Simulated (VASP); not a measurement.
**Run report: Ti, geometry relaxation (part 4 of 4)**

Ti (P6₃/mmc, 2 atoms in the cell); Kohn-Sham DFT of a periodic cell, PBE, VASP PAW PBE potentials, recommended, no spin polarisation (VASP 6.6.1); cutoff 200 eV, 18×18×10 k-mesh, Gaussian smearing of 0.1 eV. The structure derives from an entry of the Crystallography Open Database.

Geometry of the input (Å; fractional positions):
```
2.9500  0.0000  0.0000
-1.4750  2.5548  0.0000
0.0000  0.0000  4.6800
Ti 0.3333  0.6667  0.2500
Ti 0.6667  0.3333  0.7500
```

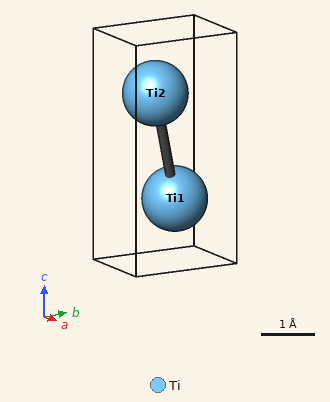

Figure 1. The geometry at step 5, counting from 0 (ball-and-stick view of the cell of the calculation, seen slightly off an axis; atoms are numbered from 1 in the order of the input).

Parts of OUTCAR, continued
```
  energy  without entropy=       -7.0778013495  energy(sigma->0) =       -7.08064121

--------------------------------------- Ionic step        3  -------------------------------------------

 number of electron      24.0000044 magnetization

------------------------ aborting loop EDIFF was not reached (unconverged)  ----------------------------

  FORCE on cell =-STRESS in cart. coord.  units (eV):
  Direction    XX          YY          ZZ          XY          YZ          ZX
  --------------------------------------------------------------------------------------
  -------------------------------------------------------------------------------------
  Total       -1.6239692     -1.6239692     -1.5024907      0.0000000     -0.0000000      0.0000000
  in kB      -83.8470470    -83.8470470    -77.5750029      0.0000000     -0.0000000      0.0000000
  external PRESSURE =     -81.7563656 kB  Pullay stress =       0.0000000 kB

 VOLUME and BASIS-vectors are now :
 -----------------------------------------------------------------------------
  energy-cutoff  :      200.00
  volume of cell :       31.03
      direct lattice vectors                 reciprocal lattice vectors
     2.828719363  0.000000000  0.000000000     0.353516865  0.204103057  0.000000000
    -1.414359681  2.449742827  0.000000000     0.000000000  0.408206114  0.000000000
     0.000000000 -0.000000000  4.478063302     0.000000000  0.000000000  0.223310823

 POSITION                                       TOTAL-FORCE (eV/Angst)
 -----------------------------------------------------------------------------------
     -0.00000      1.63316      1.11952         0.000000     -0.000000      0.000000
      1.41436      0.81658      3.35855        -0.000000      0.000000      0.000000
 -----------------------------------------------------------------------------------
    total drift:                               -0.000009      0.000005     -0.000000

  FREE ENERGIE OF THE ION-ELECTRON SYSTEM (eV)
  ---------------------------------------------------
  free  energy   TOTEN  =       -15.9352700546 eV

  energy  without entropy=      -15.9251194958  energy(sigma->0) =      -15.93019478

[... ionic steps 4 to 7 ...]

--------------------------------------- Ionic step        8  -------------------------------------------

 number of electron      24.0000027 magnetization

------------------------ aborting loop because EDIFF is reached ----------------------------------------

  FORCE on cell =-STRESS in cart. coord.  units (eV):
  Direction    XX          YY          ZZ          XY          YZ          ZX
  --------------------------------------------------------------------------------------
  -------------------------------------------------------------------------------------
  Total        0.0418462      0.0418462      0.0442398     -0.0000000      0.0000000      0.0000000
  in kB        2.2268632      2.2268631      2.3542417     -0.0000000      0.0000000      0.0000000
  external PRESSURE =       2.2693227 kB  Pullay stress =       0.0000000 kB

 VOLUME and BASIS-vectors are now :
 -----------------------------------------------------------------------------
  energy-cutoff  :      200.00
  volume of cell :       30.11
      direct lattice vectors                 reciprocal lattice vectors
     2.802154248 -0.000000000  0.000000000     0.356868292  0.206038004 -0.000000000
    -1.401077124  2.426736763  0.000000000     0.000000000  0.412076009 -0.000000000
    -0.000000000  0.000000000  4.427496027    -0.000000000 -0.000000000  0.225861298

 POSITION                                       TOTAL-FORCE (eV/Angst)
 -----------------------------------------------------------------------------------
     -0.00000      1.61782      1.10687         0.000000     -0.000000      0.000000
      1.40108      0.80891      3.32062        -0.000000      0.000000     -0.000000
 -----------------------------------------------------------------------------------
    total drift:                               -0.000009      0.000005     -0.000000

  FREE ENERGIE OF THE ION-ELECTRON SYSTEM (eV)
  ---------------------------------------------------
  free  energy   TOTEN  =       -16.1040368516 eV

  energy  without entropy=      -16.0949038325  energy(sigma->0) =      -16.09947034

--------------------------------------- Ionic step        9  -------------------------------------------

 number of electron      24.0000028 magnetization

------------------------ aborting loop because EDIFF is reached ----------------------------------------

  FORCE on cell =-STRESS in cart. coord.  units (eV):
  Direction    XX          YY          ZZ          XY          YZ          ZX
  --------------------------------------------------------------------------------------
  -------------------------------------------------------------------------------------
  Total       -0.0032591     -0.0032591     -0.0040766      0.0000000      0.0000000      0.0000000
  in kB       -0.1732894     -0.1732894     -0.2167571      0.0000000      0.0000000      0.0000000
  external PRESSURE =      -0.1877787 kB  Pullay stress =       0.0000000 kB

 VOLUME and BASIS-vectors are now :
 -----------------------------------------------------------------------------
  energy-cutoff  :      200.00
  volume of cell :       30.13
      direct lattice vectors                 reciprocal lattice vectors
     2.802907769 -0.000000000  0.000000000     0.356772353  0.205982614 -0.000000000
    -1.401453885  2.427389332  0.000000000     0.000000000  0.411965228 -0.000000000
    -0.000000000  0.000000000  4.428863922    -0.000000000 -0.000000000  0.225791539

 POSITION                                       TOTAL-FORCE (eV/Angst)
 -----------------------------------------------------------------------------------
     -0.00000      1.61826      1.10722        -0.000000     -0.000000      0.000000
      1.40145      0.80913      3.32165         0.000000      0.000000      0.000000
 -----------------------------------------------------------------------------------
    total drift:                               -0.000009      0.000005     -0.000000

  FREE ENERGIE OF THE ION-ELECTRON SYSTEM (eV)
  ---------------------------------------------------
  free  energy   TOTEN  =       -16.1040544498 eV

  energy  without entropy=      -16.0949249408  energy(sigma->0) =      -16.09948970

--------------------------------------- Ionic step       10  -------------------------------------------

 number of electron      24.0000028 magnetization

 Free energy of the ion-electron system (eV)
  ---------------------------------------------------
  ext. energy  EPLUGINS =         0.00000000
  ---------------------------------------------------
  free energy    TOTEN  =       -16.10405508 eV

  energy without entropy =      -16.09492502  energy(sigma->0) =      -16.09949005

 E-fermi :   9.9623     XC(G=0): -12.1887

 val. band max:        9.9519996512   @ k =   0.3333   0.3333   0.3000
 cond. band min:       9.9683119239   @ k =   0.0556  -0.0000   0.5000
 fundamental gap:      0.0163122727
 Fermi energy:         9.9623077877

 k-point     1 :       0.0000    0.0000    0.0000
  band No.  band energies     occupation
      1     -46.7630      2.00000
      2     -46.5151      2.00000
      3     -23.5457      2.00000
      4     -22.5645      2.00000
      5     -22.5645      2.00000
      6     -22.4390      2.00000
      7     -22.4115      2.00000
      8     -22.4115      2.00000
      9       3.6369      2.00000
     10       6.9472      2.00000
     11      10.7929      0.00000
     12      10.7929      0.00000
     13      10.9332      0.00000
     14      11.4182      0.00000
     15      11.4182      0.00000
     16      20.1041      0.00000

 k-point     2 :       0.0556   -0.0000    0.0000
  band No.  band energies     occupation
      1     -46.7601      2.00000
      2     -46.5188      2.00000
      3     -23.5362      2.00000
      4     -22.5867      2.00000
      5     -22.5721      2.00000
      6     -22.4437      2.00000
      7     -22.4347      2.00000
      8     -22.4141      2.00000
      9       3.7088      2.00000
     10       7.0218      2.00000
     11      10.5557      0.00000
     12      10.8613      0.00000
     13      10.9688      0.00000
     14      11.1158      0.00000
     15      11.3482      0.00000
     16      11.4824      0.00000

 k-point     3 :       0.1111   -0.0000    0.0000
  band No.  band energies     occupation
      1     -46.7408      2.00000
      2     -46.5104      2.00000
      3     -23.5048      2.00000
      4     -22.6505      2.00000
      5     -22.5928      2.00000
      6     -22.4995      2.00000
      7     -22.4566      2.00000
      8     -22.4218      2.00000
      9       4.0323      2.00000
     10       7.2429      2.00000
     11      10.2083      0.00050
     12      10.4147      0.00000
     13      11.0907      0.00000
     14      11.1902      0.00000
     15      11.4038      0.00000
     16      11.5852      0.00000

 k-point     4 :       0.1667    0.0000    0.0000
  band No.  band energies     occupation
      1     -46.7174      2.00000
      2     -46.4998      2.00000
      3     -23.4549      2.00000
      4     -22.7490      2.00000
      5     -22.6236      2.00000
      6     -22.5973      2.00000
      7     -22.4789      2.00000
      8     -22.4350      2.00000
      9       4.4766      2.00000
     10       7.5602      2.00000
     11       9.7936      1.98299
     12       9.8325      1.93353
     13      10.9899      0.00000
     14      11.3710      0.00000
     15      11.4677      0.00000
     16      11.4882      0.00000

 k-point     5 :       0.2222   -0.0000    0.0000
  band No.  band energies     occupation
      1     -46.6854      2.00000
      2     -46.4912      2.00000
      3     -23.3895      2.00000
      4     -22.8705      2.00000
      5     -22.7147      2.00000
      6     -22.6602      2.00000
      7     -22.5099      2.00000
      8     -22.4518      2.00000
      9       5.0708      2.00000
     10       7.8503      2.00000
     11       9.1965      2.00000
     12       9.5035      2.00000
     13      10.8204      0.00000
     14      11.1382      0.00000
     15      11.2961      0.00000
     16      11.9250      0.00000

 [... the levels of 18 k-points are left out ...]

 k-point    24 :       0.3889    0.1111    0.0000
  band No.  band energies     occupation
      1     -46.5575      2.00000
      2     -46.4792      2.00000
      3     -23.2639      2.00000
      4     -23.0739      2.00000
      5     -23.0679      2.00000
      6     -22.8242      2.00000
      7     -22.7097      2.00000
      8     -22.5709      2.00000
      9       7.4459      2.00000
     10       7.7346      2.00000
     11       7.7961      2.00000
     12       9.2581      2.00000
     13      10.3084      0.00000
     14      10.7158      0.00000
     15      11.3290      0.00000
     16      13.6722      0.00000

 [... further k-points ...]

------------------------ aborting loop because EDIFF is reached ----------------------------------------

  FORCE on cell =-STRESS in cart. coord.  units (eV):
  Direction    XX          YY          ZZ          XY          YZ          ZX
  --------------------------------------------------------------------------------------
  -------------------------------------------------------------------------------------
  Total        0.0016258      0.0016258      0.0011643      0.0000000      0.0000000      0.0000000
  in kB        0.0864496      0.0864496      0.0619124      0.0000000      0.0000000      0.0000000
  external PRESSURE =       0.0782705 kB  Pullay stress =       0.0000000 kB

 VOLUME and BASIS-vectors are now :
 -----------------------------------------------------------------------------
  energy-cutoff  :      200.00
  volume of cell :       30.13
      direct lattice vectors                 reciprocal lattice vectors
     2.802849845 -0.000000000  0.000000000     0.356779726  0.205986871 -0.000000000
    -1.401424922  2.427339167  0.000000000     0.000000000  0.411973742 -0.000000000
    -0.000000000  0.000000000  4.428758769    -0.000000000 -0.000000000  0.225796900

 POSITION                                       TOTAL-FORCE (eV/Angst)
 -----------------------------------------------------------------------------------
     -0.00000      1.61823      1.10719         0.000000     -0.000000      0.000000
      1.40142      0.80911      3.32157        -0.000000      0.000000      0.000000
 -----------------------------------------------------------------------------------
    total drift:                               -0.000009      0.000005     -0.000000

  FREE ENERGIE OF THE ION-ELECTRON SYSTEM (eV)
  ---------------------------------------------------
  free  energy   TOTEN  =       -16.1040550772 eV

  energy  without entropy=      -16.0949250246  energy(sigma->0) =      -16.09949005

 reached required accuracy - stopping structural energy minimisation
```

CONTCAR
```
Ti
   1.00000000000000
     2.8028498445195820   -0.0000000000000000    0.0000000000000000
    -1.4014249222597910    2.4273391673573834    0.0000000000000000
    -0.0000000000000000    0.0000000000000000    4.4287587686125303
  Ti
     2
Direct
     0.3333333300000021    0.6666666699999979    0.2500000000000000
     0.6666666699999979    0.3333333300000021    0.7500000000000000

  0.00000000E+00  0.00000000E+00  0.00000000E+00
  0.00000000E+00  0.00000000E+00  0.00000000E+00
```

Trajectory as extended XYZ (Å, eV, eV/Å), 10 frames, from step=0 to step=9
```
2
Lattice="2.9500 0.0000 0.0000 -1.4750 2.5548 0.0000 0.0000 0.0000 4.6800" Properties=species:S:1:pos:R:3:forces:R:3 step=0 energy=-15.38008
Ti    0.0000    1.7032    1.1700    0.0000   0.0000   0.0000
Ti    1.4750    0.8516    3.5100    0.0000   0.0000   0.0000
2
Lattice="2.2837 0.0000 0.0000 -1.1418 1.9777 0.0000 0.0000 -0.0000 3.5705" Properties=species:S:1:pos:R:3:forces:R:3 step=1 energy=-7.08348
Ti    0.0000    1.3185    0.8926    0.0000   0.0000   0.0000
Ti    1.1418    0.6592    2.6779    0.0000   0.0000   0.0000
2
Lattice="2.8287 0.0000 0.0000 -1.4144 2.4497 0.0000 0.0000 -0.0000 4.4781" Properties=species:S:1:pos:R:3:forces:R:3 step=2 energy=-15.93527
Ti    0.0000    1.6332    1.1195    0.0000   0.0000   0.0000
Ti    1.4144    0.8166    3.3585    0.0000   0.0000   0.0000
2
Lattice="2.7989 0.0000 0.0000 -1.3994 2.4239 0.0000 0.0000 -0.0000 4.4283" Properties=species:S:1:pos:R:3:forces:R:3 step=3 energy=-16.09576
Ti    0.0000    1.6159    1.1071    0.0000   0.0000   0.0000
Ti    1.3994    0.8080    3.3213    0.0000   0.0000   0.0000
2
Lattice="2.8019 0.0000 0.0000 -1.4009 2.4265 0.0000 0.0000 -0.0000 4.4334" Properties=species:S:1:pos:R:3:forces:R:3 step=4 energy=-16.10401
Ti    0.0000    1.6177    1.1083    0.0000   0.0000   0.0000
Ti    1.4009    0.8088    3.3250    0.0000   0.0000   0.0000
2
Lattice="2.8035 0.0000 0.0000 -1.4018 2.4279 0.0000 -0.0000 0.0000 4.4284" Properties=species:S:1:pos:R:3:forces:R:3 step=5 energy=-16.10405
Ti    0.0000    1.6186    1.1071    0.0000   0.0000   0.0000
Ti    1.4018    0.8093    3.3213    0.0000   0.0000   0.0000
2
Lattice="2.8032 0.0000 0.0000 -1.4016 2.4276 0.0000 -0.0000 0.0000 4.4294" Properties=species:S:1:pos:R:3:forces:R:3 step=6 energy=-16.10405
Ti    0.0000    1.6184    1.1073    0.0000   0.0000   0.0000
Ti    1.4016    0.8092    3.3220    0.0000   0.0000   0.0000
2
Lattice="2.8022 -0.0000 0.0000 -1.4011 2.4267 0.0000 -0.0000 0.0000 4.4275" Properties=species:S:1:pos:R:3:forces:R:3 step=7 energy=-16.10404
Ti    0.0000    1.6178    1.1069    0.0000   0.0000   0.0000
Ti    1.4011    0.8089    3.3206    0.0000   0.0000   0.0000
2
Lattice="2.8029 -0.0000 0.0000 -1.4015 2.4274 0.0000 -0.0000 0.0000 4.4289" Properties=species:S:1:pos:R:3:forces:R:3 step=8 energy=-16.10405
Ti    0.0000    1.6183    1.1072    0.0000   0.0000   0.0000
Ti    1.4015    0.8091    3.3216    0.0000   0.0000   0.0000
2
Lattice="2.8028 -0.0000 0.0000 -1.4014 2.4273 0.0000 -0.0000 0.0000 4.4288" Properties=species:S:1:pos:R:3:forces:R:3 step=9 energy=-16.10406
Ti    0.0000    1.6182    1.1072    0.0000   0.0000   0.0000
Ti    1.4014    0.8091    3.3216    0.0000   0.0000   0.0000
```

Results in brief

| quantity | value |
| --- | --- |
| outcome | converged |
| space group (tolerance 0.01 Å) | P6₃/mmc (194) |
| electrons treated | 24 |
| free energy | −16.1041 eV |
| Fermi energy | 9.962 eV |
| gap on the k-point mesh | none (metallic) |
| pressure | 0.01 GPa |
| final volume | 30.13 Å³ |
| largest force (length of the vector) at the end | under 0.001 eV/Å |
| final cell | a = 2.803 Å, b = 2.803 Å, c = 4.429 Å, α = 90.00°, β = 90.00°, γ = 120.00° |
| wall time | 12 min |
| peak memory | 0.18 GiB |

The volume changed by more than 5 % on the plane waves of the start, so the result carries a basis error; a second relaxation from the end is advised.

Hardware: one MPI rank of Intel Xeon Platinum 8259CL (Skylake/Cascade Lake). The host was shared with other jobs.

A closer look at the VASP input:

A setting needs another look in the VASP run above. ENCUT = 200 eV lies below the default cutoff (ENMAX) of the Ti_sv potential. An incomplete basis shows most in the stress, where it acts as a false pressure (Pulay stress), and so also in a relaxed cell. The usual choice for stresses is about 1.3 times the largest ENMAX.

So the calculation was run again with this line in the INCAR, all else as before:

```
ENCUT = 360
```

|  | first run | second run |
| --- | --- | --- |
| relaxed volume per atom (Å³) | 15.07 | 17.21 |
| relaxed length of the first cell vector (Å) | 2.803 | 2.928 |
| relaxed length of the third cell vector (Å) | 4.429 | 4.635 |

With the change the relaxed volume per atom grows by 2.14 Å³ (14 %). As far as this setting goes, the second run's values are the better ones. The other settings and the input cell are as before, and weren't tested.

Both runs used VASP 6.6.1, the later one in a build with local bug fixes that don't change this comparison. The second took 237 s on one core of an Intel Xeon 6975P-C, on a shared host.

The calculation was started with:

```sh
cat potpaw_PBE.64/Ti_sv/POTCAR > POTCAR
mpirun -np 1 vasp_std > vasp.out
```
